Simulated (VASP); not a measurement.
## Geometry relaxation of ZrC (part 2 of 2)

Continued. System: ZrC (Fm-3m, 2 atoms in the cell). Method: Kohn-Sham DFT of a periodic cell, PBE, VASP PAW PBE potentials, recommended, no spin polarisation (VASP 6.6.1); cutoff 350 eV, 16×16×16 k-mesh, Gaussian smearing of 0.1 eV. The structure derives from an entry of the Crystallography Open Database.

Geometry of the input (Å; fractional positions):
```
0.0000  2.3650  2.3650
2.3650  0.0000  2.3650
2.3650  2.3650  0.0000
Zr 0.5000  0.5000  0.5000
C  0.0000  0.0000  0.0000
```

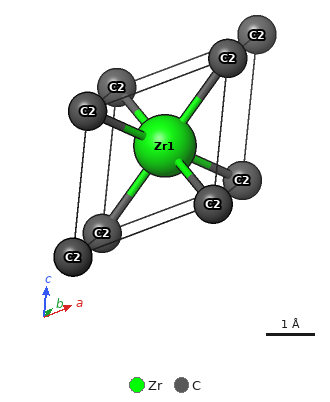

Figure 1. The geometry at step 3, counting from 0 (ball-and-stick view of the cell of the calculation, seen slightly off an axis; atoms are numbered from 1 in the order of the input).

## Parts of OUTCAR, continued
```
--------------------------------------- Ionic step        2  -------------------------------------------

 number of electron      16.0000001 magnetization

 E-fermi :  10.1985     XC(G=0): -12.3843

 val. band max:       10.1753205776   @ k =   0.3750   0.3125   0.0000
 cond. band min:      10.2561424771   @ k =   0.4375   0.4375   0.0000
 fundamental gap:      0.0808218996
 Fermi energy:        10.1985439069

 k-point     1 :       0.0000    0.0000    0.0000
  band No.  band energies     occupation
      1     -37.6999      2.00000
      2     -15.3767      2.00000
      3     -15.3767      2.00000
      4     -15.3767      2.00000
      5      -1.2809      2.00000
      6      11.1512      0.00000
      7      11.1512      0.00000
      8      11.1512      0.00000
      9      11.3177      0.00000
     10      11.3177      0.00000
     11      11.3177      0.00000
     12      13.1669      0.00000

 k-point     2 :       0.0625    0.0000    0.0000
  band No.  band energies     occupation
      1     -37.6951      2.00000
      2     -15.4186      2.00000
      3     -15.3797      2.00000
      4     -15.3797      2.00000
      5      -1.1832      2.00000
      6      10.3879      0.00740
      7      10.5891      0.00000
      8      10.5891      0.00000
      9      11.5442      0.00000
     10      11.5442      0.00000
     11      11.8862      0.00000
     12      13.7063      0.00000

 k-point     3 :       0.1250    0.0000    0.0000
  band No.  band energies     occupation
      1     -37.6814      2.00000
      2     -15.5380      2.00000
      3     -15.3896      2.00000
      4     -15.3896      2.00000
      5      -0.9024      2.00000
      6       9.4089      2.00000
      7       9.7731      2.00000
      8       9.7731      2.00000
      9      11.8508      0.00000
     10      11.8508      0.00000
     11      12.3382      0.00000
     12      14.8012      0.00000

 k-point     4 :       0.1875    0.0000    0.0000
  band No.  band energies     occupation
      1     -37.6608      2.00000
      2     -15.7126      2.00000
      3     -15.4047      2.00000
      4     -15.4047      2.00000
      5      -0.4679      2.00000
      6       8.3800      2.00000
      7       8.9970      2.00000
      8       8.9970      2.00000
      9      12.3010      0.00000
     10      12.3010      0.00000
     11      12.7066      0.00000
     12      16.0600      0.00000

 k-point     5 :       0.2500    0.0000    0.0000
  band No.  band energies     occupation
      1     -37.6364      2.00000
      2     -15.9112      2.00000
      3     -15.4224      2.00000
      4     -15.4224      2.00000
      5       0.0785      2.00000
      6       7.3756      2.00000
      7       8.3311      2.00000
      8       8.3311      2.00000
      9      12.8858      0.00000
     10      12.8858      0.00000
     11      13.1124      0.00000
     12      17.3659      0.00000

 [... the levels of 18 k-points are left out ...]

 k-point    24 :      -0.0625    0.0625    0.0000
  band No.  band energies     occupation
      1     -37.6873      2.00000
      2     -15.4771      2.00000
      3     -15.4027      2.00000
      4     -15.3776      2.00000
      5      -1.0265      2.00000
      6       9.7866      2.00000
      7       9.9888      1.99699
      8      10.1431      1.56721
      9      11.4695      0.00000
     10      12.1325      0.00000
     11      12.2037      0.00000
     12      13.8317      0.00000

 [... further k-points ...]

------------------------ aborting loop because EDIFF is reached ----------------------------------------

  FORCE on cell =-STRESS in cart. coord.  units (eV):
  Direction    XX          YY          ZZ          XY          YZ          ZX
  --------------------------------------------------------------------------------------
  -------------------------------------------------------------------------------------
  Total        1.8028004      1.8028004      1.8028004     -0.0000000     -0.0000000      0.0000000
  in kB      117.0034680    117.0034680    117.0034680     -0.0000000     -0.0000000      0.0000000
  external PRESSURE =     117.0034680 kB  Pullay stress =       0.0000000 kB

 VOLUME and BASIS-vectors are now :
 -----------------------------------------------------------------------------
  energy-cutoff  :      350.00
  volume of cell :       24.69
      direct lattice vectors                 reciprocal lattice vectors
    -0.000000000  2.311052604  2.311052604    -0.216351631  0.216351631  0.216351631
     2.311052604 -0.000000000  2.311052604     0.216351631 -0.216351631  0.216351631
     2.311052604  2.311052604  0.000000000     0.216351631  0.216351631 -0.216351631

 POSITION                                       TOTAL-FORCE (eV/Angst)
 -----------------------------------------------------------------------------------
      2.31105      2.31105      2.31105         0.000000     -0.000000     -0.000000
      0.00000      0.00000      0.00000        -0.000000      0.000000      0.000000
 -----------------------------------------------------------------------------------
    total drift:                                0.000000      0.000000      0.000000

  FREE ENERGIE OF THE ION-ELECTRON SYSTEM (eV)
  ---------------------------------------------------
  free  energy   TOTEN  =       -19.4356444951 eV

  energy  without entropy=      -19.4340334684  energy(sigma->0) =      -19.43483898

--------------------------------------- Ionic step        3  -------------------------------------------

 number of electron      16.0000001 magnetization

------------------------ aborting loop because EDIFF is reached ----------------------------------------

  FORCE on cell =-STRESS in cart. coord.  units (eV):
  Direction    XX          YY          ZZ          XY          YZ          ZX
  --------------------------------------------------------------------------------------
  -------------------------------------------------------------------------------------
  Total       -0.0124807     -0.0124807     -0.0124807      0.0000000      0.0000000      0.0000000
  in kB       -0.7745976     -0.7745976     -0.7745976      0.0000000      0.0000000      0.0000000
  external PRESSURE =      -0.7745976 kB  Pullay stress =       0.0000000 kB

 VOLUME and BASIS-vectors are now :
 -----------------------------------------------------------------------------
  energy-cutoff  :      350.00
  volume of cell :       25.82
      direct lattice vectors                 reciprocal lattice vectors
    -0.000000000  2.345747492  2.345747492    -0.213151672  0.213151672  0.213151672
     2.345747492 -0.000000000  2.345747492     0.213151672 -0.213151672  0.213151672
     2.345747492  2.345747492  0.000000000     0.213151672  0.213151672 -0.213151672

 POSITION                                       TOTAL-FORCE (eV/Angst)
 -----------------------------------------------------------------------------------
      2.34575      2.34575      2.34575        -0.000000      0.000000      0.000000
      0.00000      0.00000      0.00000         0.000000     -0.000000     -0.000000
 -----------------------------------------------------------------------------------
    total drift:                                0.000000      0.000000      0.000000

  FREE ENERGIE OF THE ION-ELECTRON SYSTEM (eV)
  ---------------------------------------------------
  free  energy   TOTEN  =       -19.4750768155 eV

  energy  without entropy=      -19.4731968966  energy(sigma->0) =      -19.47413686

--------------------------------------- Ionic step        4  -------------------------------------------

 number of electron      16.0000001 magnetization

------------------------ aborting loop because EDIFF is reached ----------------------------------------

  FORCE on cell =-STRESS in cart. coord.  units (eV):
  Direction    XX          YY          ZZ          XY          YZ          ZX
  --------------------------------------------------------------------------------------
  -------------------------------------------------------------------------------------
  Total        0.0067545      0.0067545      0.0067545     -0.0000000      0.0000000     -0.0000000
  in kB        0.4194160      0.4194160      0.4194160     -0.0000000      0.0000000     -0.0000000
  external PRESSURE =       0.4194160 kB  Pullay stress =       0.0000000 kB

 VOLUME and BASIS-vectors are now :
 -----------------------------------------------------------------------------
  energy-cutoff  :      350.00
  volume of cell :       25.80
      direct lattice vectors                 reciprocal lattice vectors
    -0.000000000  2.345362441  2.345362441    -0.213186666  0.213186666  0.213186666
     2.345362441 -0.000000000  2.345362441     0.213186666 -0.213186666  0.213186666
     2.345362441  2.345362441  0.000000000     0.213186666  0.213186666 -0.213186666

 POSITION                                       TOTAL-FORCE (eV/Angst)
 -----------------------------------------------------------------------------------
      2.34536      2.34536      2.34536         0.000000      0.000000      0.000000
      0.00000      0.00000      0.00000        -0.000000     -0.000000     -0.000000
 -----------------------------------------------------------------------------------
    total drift:                                0.000000      0.000000      0.000000

  FREE ENERGIE OF THE ION-ELECTRON SYSTEM (eV)
  ---------------------------------------------------
  free  energy   TOTEN  =       -19.4750785326 eV

  energy  without entropy=      -19.4732013998  energy(sigma->0) =      -19.47413997

--------------------------------------- Ionic step        5  -------------------------------------------

 number of electron      16.0000001 magnetization

------------------------ aborting loop because EDIFF is reached ----------------------------------------

  FORCE on cell =-STRESS in cart. coord.  units (eV):
  Direction    XX          YY          ZZ          XY          YZ          ZX
  --------------------------------------------------------------------------------------
  -------------------------------------------------------------------------------------
  Total       -0.0052920     -0.0052920     -0.0052920     -0.0000000     -0.0000000      0.0000000
  in kB       -0.3284651     -0.3284651     -0.3284651     -0.0000000     -0.0000000      0.0000000
  external PRESSURE =      -0.3284651 kB  Pullay stress =       0.0000000 kB

 VOLUME and BASIS-vectors are now :
 -----------------------------------------------------------------------------
  energy-cutoff  :      350.00
  volume of cell :       25.81
      direct lattice vectors                 reciprocal lattice vectors
    -0.000000000  2.345695961  2.345695961    -0.213156355  0.213156355  0.213156355
     2.345695961  0.000000000  2.345695961     0.213156355 -0.213156355  0.213156355
     2.345695961  2.345695961 -0.000000000     0.213156355  0.213156355 -0.213156355

 POSITION                                       TOTAL-FORCE (eV/Angst)
 -----------------------------------------------------------------------------------
      2.34570      2.34570      2.34570         0.000000     -0.000000     -0.000000
      2.34570      2.34570      4.69139        -0.000000      0.000000      0.000000
 -----------------------------------------------------------------------------------
    total drift:                                0.000000      0.000000      0.000000

  FREE ENERGIE OF THE ION-ELECTRON SYSTEM (eV)
  ---------------------------------------------------
  free  energy   TOTEN  =       -19.4750781115 eV

  energy  without entropy=      -19.4731984463  energy(sigma->0) =      -19.47413828

--------------------------------------- Ionic step        6  -------------------------------------------

 number of electron      16.0000001 magnetization

 Free energy of the ion-electron system (eV)
  ---------------------------------------------------
  ext. energy  EPLUGINS =         0.00000000
  ---------------------------------------------------
  free energy    TOTEN  =       -19.47507909 eV

  energy without entropy =      -19.47320105  energy(sigma->0) =      -19.47414007

 E-fermi :   9.6777     XC(G=0): -12.1630

 val. band max:        9.6650795034   @ k =   0.3125   0.2500   0.0000
 cond. band min:       9.6923510599   @ k =   0.4375   0.4375   0.0000
 fundamental gap:      0.0272715565
 Fermi energy:         9.6777432014

 k-point     1 :       0.0000    0.0000    0.0000
  band No.  band energies     occupation
      1     -38.3886      2.00000
      2     -16.1000      2.00000
      3     -16.1000      2.00000
      4     -16.1000      2.00000
      5      -1.6514      2.00000
      6      10.6202      0.00000
      7      10.6202      0.00000
      8      10.6202      0.00000
      9      10.7839      0.00000
     10      10.7839      0.00000
     11      10.7839      0.00000
     12      12.5166      0.00000

 k-point     2 :       0.0625    0.0000    0.0000
  band No.  band energies     occupation
      1     -38.3846      2.00000
      2     -16.1351      2.00000
      3     -16.1026      2.00000
      4     -16.1026      2.00000
      5      -1.5610      2.00000
      6       9.8824      0.00380
      7      10.0794      0.00000
      8      10.0794      0.00000
      9      10.9998      0.00000
     10      10.9998      0.00000
     11      11.3285      0.00000
     12      13.0356      0.00000

 k-point     3 :       0.1250    0.0000    0.0000
  band No.  band energies     occupation
      1     -38.3734      2.00000
      2     -16.2358      2.00000
      3     -16.1111      2.00000
      4     -16.1111      2.00000
      5      -1.3003      2.00000
      6       8.9270      2.00000
      7       9.2954      2.00000
      8       9.2954      2.00000
      9      11.2899      0.00000
     10      11.2899      0.00000
     11      11.7572      0.00000
     12      14.0833      0.00000

 k-point     4 :       0.1875    0.0000    0.0000
  band No.  band energies     occupation
      1     -38.3566      2.00000
      2     -16.3839      2.00000
      3     -16.1243      2.00000
      4     -16.1243      2.00000
      5      -0.8953      2.00000
      6       7.9191      2.00000
      7       8.5509      2.00000
      8       8.5509      2.00000
      9      11.7150      0.00000
     10      11.7150      0.00000
     11      12.1057      0.00000
     12      15.2822      0.00000

 k-point     5 :       0.2500    0.0000    0.0000
  band No.  band energies     occupation
      1     -38.3366      2.00000
      2     -16.5529      2.00000
      3     -16.1398      2.00000
      4     -16.1398      2.00000
      5      -0.3833      2.00000
      6       6.9348      2.00000
      7       7.9126      2.00000
      8       7.9126      2.00000
      9      12.2660      0.00000
     10      12.2660      0.00000
     11      12.4909      0.00000
     12      16.5220      0.00000

 [... the levels of 18 k-points are left out ...]

 k-point    24 :      -0.0625    0.0625    0.0000
  band No.  band energies     occupation
      1     -38.3783      2.00000
      2     -16.1844      2.00000
      3     -16.1221      2.00000
      4     -16.1008      2.00000
      5      -1.4157      2.00000
      6       9.2951      2.00000
      7       9.5039      1.98607
      8       9.6502      1.30354
      9      10.9283      0.00000
     10      11.5560      0.00000
     11      11.6390      0.00000
     12      13.1486      0.00000

 [... further k-points ...]

------------------------ aborting loop because EDIFF is reached ----------------------------------------

  FORCE on cell =-STRESS in cart. coord.  units (eV):
  Direction    XX          YY          ZZ          XY          YZ          ZX
  --------------------------------------------------------------------------------------
  -------------------------------------------------------------------------------------
  Total        0.0006857      0.0006857      0.0006857      0.0000000      0.0000000     -0.0000000
  in kB        0.0425693      0.0425693      0.0425693      0.0000000      0.0000000     -0.0000000
  external PRESSURE =       0.0425693 kB  Pullay stress =       0.0000000 kB

 VOLUME and BASIS-vectors are now :
 -----------------------------------------------------------------------------
  energy-cutoff  :      350.00
  volume of cell :       25.81
      direct lattice vectors                 reciprocal lattice vectors
    -0.000000000  2.345483459  2.345483459    -0.213175667  0.213175667  0.213175667
     2.345483459  0.000000000  2.345483459     0.213175667 -0.213175667  0.213175667
     2.345483459  2.345483459 -0.000000000     0.213175667  0.213175667 -0.213175667

 POSITION                                       TOTAL-FORCE (eV/Angst)
 -----------------------------------------------------------------------------------
      2.34548      2.34548      2.34548         0.000000     -0.000000     -0.000000
      0.00000      0.00000     -0.00000        -0.000000      0.000000      0.000000
 -----------------------------------------------------------------------------------
    total drift:                                0.000000      0.000000      0.000000

  FREE ENERGIE OF THE ION-ELECTRON SYSTEM (eV)
  ---------------------------------------------------
  free  energy   TOTEN  =       -19.4750790910 eV

  energy  without entropy=      -19.4732010544  energy(sigma->0) =      -19.47414007

 reached required accuracy - stopping structural energy minimisation
```

## CONTCAR
```
ZrC
   1.00000000000000
    -0.0000000000000000    2.3454834594539324    2.3454834594539324
     2.3454834594539324    0.0000000000000000    2.3454834594539324
     2.3454834594539324    2.3454834594539324   -0.0000000000000000
  Zr              C
     1     1
Direct
     0.5000000000000000    0.5000000000000000    0.5000000000000000
     0.0000000000000000    0.0000000000000000    0.0000000000000000

  0.00000000E+00  0.00000000E+00  0.00000000E+00
  0.00000000E+00  0.00000000E+00  0.00000000E+00
```

## Trajectory as extended XYZ (Å, eV, eV/Å), 6 frames, from step=0 to step=5
```
2
Lattice="0.0000 2.3650 2.3650 2.3650 0.0000 2.3650 2.3650 2.3650 0.0000" Properties=species:S:1:pos:R:3:forces:R:3 step=0 energy=-19.46322
Zr    2.3650    2.3650    2.3650    0.0000   0.0000   0.0000
C     0.0000    0.0000    0.0000    0.0000   0.0000   0.0000
2
Lattice="-0.0000 2.3111 2.3111 2.3111 -0.0000 2.3111 2.3111 2.3111 0.0000" Properties=species:S:1:pos:R:3:forces:R:3 step=1 energy=-19.43564
Zr    2.3111    2.3111    2.3111    0.0000   0.0000   0.0000
C     0.0000    0.0000    0.0000    0.0000   0.0000   0.0000
2
Lattice="-0.0000 2.3457 2.3457 2.3457 -0.0000 2.3457 2.3457 2.3457 0.0000" Properties=species:S:1:pos:R:3:forces:R:3 step=2 energy=-19.47508
Zr    2.3457    2.3457    2.3457    0.0000   0.0000   0.0000
C     0.0000    0.0000    0.0000    0.0000   0.0000   0.0000
2
Lattice="-0.0000 2.3454 2.3454 2.3454 -0.0000 2.3454 2.3454 2.3454 0.0000" Properties=species:S:1:pos:R:3:forces:R:3 step=3 energy=-19.47508
Zr    2.3454    2.3454    2.3454    0.0000   0.0000   0.0000
C     0.0000    0.0000    0.0000    0.0000   0.0000   0.0000
2
Lattice="-0.0000 2.3457 2.3457 2.3457 0.0000 2.3457 2.3457 2.3457 -0.0000" Properties=species:S:1:pos:R:3:forces:R:3 step=4 energy=-19.47508
Zr    2.3457    2.3457    2.3457    0.0000   0.0000   0.0000
C     2.3457    2.3457    4.6914    0.0000   0.0000   0.0000
2
Lattice="-0.0000 2.3455 2.3455 2.3455 0.0000 2.3455 2.3455 2.3455 -0.0000" Properties=species:S:1:pos:R:3:forces:R:3 step=5 energy=-19.47508
Zr    2.3455    2.3455    2.3455    0.0000   0.0000   0.0000
C     0.0000    0.0000    0.0000    0.0000   0.0000   0.0000
```

## Key numbers

```tsv
quantity	value
outcome	converged
space group (tolerance 0.01 Å)	Fm-3m (225)
electrons treated	16
free energy	−19.4751 eV
Fermi energy	9.678 eV
gap on the k-point mesh	none (metallic)
pressure	0.00 GPa
final volume	25.81 Å³
largest force (length of the vector) at the end	under 0.001 eV/Å
final cell	a = 3.317 Å, b = 3.317 Å, c = 3.317 Å, α = 60.00°, β = 60.00°, γ = 60.00°
hardware	1 thread of Intel Xeon (Granite Rapids), 176 GiB of memory available, shared host
wall time	37 s
peak memory	0.15 GiB
```

Follow-up:

There is a fault in the input of the VASP run above. ENCUT = 350 eV lies below the default cutoff (ENMAX) of the C potential. An incomplete basis shows most in the stress, where it acts as a false pressure (Pulay stress), and so also in a relaxed cell. The usual choice for stresses is about 1.3 times the largest ENMAX.

So the calculation was run again with this line in the INCAR, and nothing else changed:

```
ENCUT = 520
```

|  | first run | second run |
| --- | --- | --- |
| relaxed volume per atom (Å³) | 12.90 | 13.06 |
| relaxed length of the first cell vector (Å) | 3.317 | 3.331 |

With the change the relaxed volume per atom grows by 0.16 Å³ (1.2 %). As far as this setting goes, the second run's values are the better ones. The other settings and the input cell are as before, and weren't tested.

Both runs used VASP 6.6.1, the later one in a build with local bug fixes that don't change this comparison. The second took 55 s on one core of an Intel Xeon 6975P-C, on a shared host.

The calculation was launched with:

```sh
cat potpaw_PBE.64/Zr_sv/POTCAR potpaw_PBE.64/C/POTCAR > POTCAR
mpirun -np 1 vasp_std > vasp.out
```
